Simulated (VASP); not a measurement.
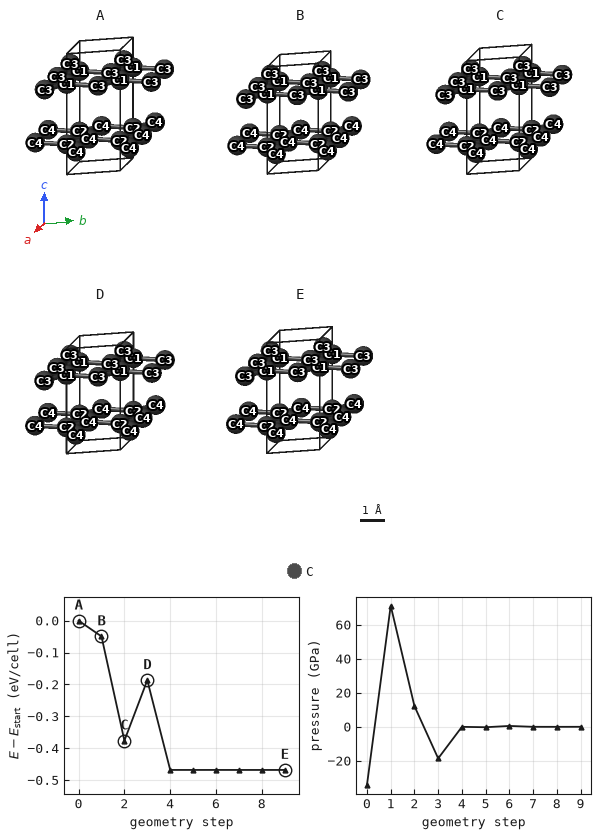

Frames of a relaxation of solid C (set up in P6_3/mmc), marked on the history of the run. Style: ball-and-stick. Shown: the cell of the calculation, slightly off an axis.

The run lets cell and atoms move.

All numbers below come from VASP 6.6.1, Kohn-Sham DFT of a periodic cell, PBE with D3(BJ), VASP PAW PBE potentials, recommended.

Input
```
SYSTEM = C
PREC = Accurate ; ENCUT = 200
EDIFF = 1E-7 ; ISMEAR = 0
SIGMA = 0.02 ; LREAL = .False.
LASPH = .True. ; NELM = 100
ALGO = Normal ; ISIF = 3
LWAVE = .False. ; LCHARG = .False.
GGA = PE ; IVDW = 12
IBRION = 2 ; NSW = 80
EDIFFG = -0.002
```

Command:
```bash
cat potpaw_PBE.64/C/POTCAR > POTCAR
mpirun -np 1 vasp_std > vasp.out
```

Question: What happens along the run?

Answer: No atom moves by more than 0.005 Å relative to the cell. The drawn cell changes as follows: a = b 2.364 → 2.338 Å (−1.1 %), c 5.272 → 4.817 Å (−8.6 %); the volume changes by −10.7 %. Near-neighbour distances that change, for instance: C1–C3 1.365 → 1.350 Å. The space group stays P6_3/mmc (No. 194). The energy falls by 0.468 eV per cell of the calculation in 9 geometry steps. All forces vanish by symmetry, so only the cell relaxes. Pressure: −34.15 GPa at the start and 0.00 GPa at the end. The volume changes by over a tenth within one run on a fixed set of plane waves, so the end point should be relaxed again from the new cell. It ran on 1 thread of Intel(R) Xeon(R) Platinum 8488C (Sapphire Rapids), on a shared host. From step 0 to 1: volume −18.6 %, energy −49.5 meV per cell of the calculation. From step 1 to 2: volume +10.4 %, energy −0.327 eV per cell of the calculation. From step 2 to 3: volume −1.8 %, energy +0.189 eV per cell of the calculation. From step 3 to 9: volume +1.2 %, energy −0.281 eV per cell of the calculation.

| step | E − E(0), meV/atom | pressure, GPa | volume, Å³/atom |
| --- | --- | --- | --- |
| 0 | 0.00 | -34.15 | 6.381 |
| 1 | -12.36 | 71.23 | 5.195 |
| 2 | -94.02 | 12.18 | 5.735 |
| 3 | -46.69 | -18.59 | 5.632 |
| 4 | -116.99 | -0.02 | 5.703 |
| 5 | -116.99 | -0.25 | 5.702 |
| 6 | -116.99 | 0.51 | 5.697 |
| 7 | -116.99 | 0.00 | 5.701 |
| 8 | -116.99 | -0.02 | 5.701 |
| 9 | -116.99 | 0.00 | 5.700 |

The PBE+D3(BJ) cell relaxation behind this (4 atoms in its input) took 25 s of wall time on one MPI rank of Intel Xeon Platinum 8488C (Sapphire Rapids). The machine was shared with other jobs, which can slow a run.

A second look at the settings:

A setting needs another look in the VASP run above. ENCUT = 200 eV lies below the default cutoff (ENMAX) of the C potential. An incomplete basis shows most in the stress, where it acts as a false pressure (Pulay stress), and so also in a relaxed cell. The usual choice for stresses is about 1.3 times the largest ENMAX.

The run was repeated with this line in the INCAR, all else as before:

```
ENCUT = 520
```

|  | first run | second run |
| --- | --- | --- |
| relaxed volume per atom (Å³) | 5.70 | 8.30 |
| relaxed length of the first cell vector (Å) | 2.338 | 2.465 |
| relaxed length of the third cell vector (Å) | 4.817 | 6.313 |

With the change the relaxed volume per atom grows by 2.60 Å³ (46 %). As far as this setting goes, the second run's values are the better ones. But the second run ends far from its input cell, whose plane waves it kept, so it should be relaxed again from there. The other settings and the input cell are as before, and weren't tested. The table's cell vectors are those of the input file, which needn't be the axes named or drawn above.

Both runs used VASP 6.6.1, the later one in a build with local bug fixes that don't change this comparison. The second took 95 s on one core of an Intel Xeon 6975P-C, on a shared host.
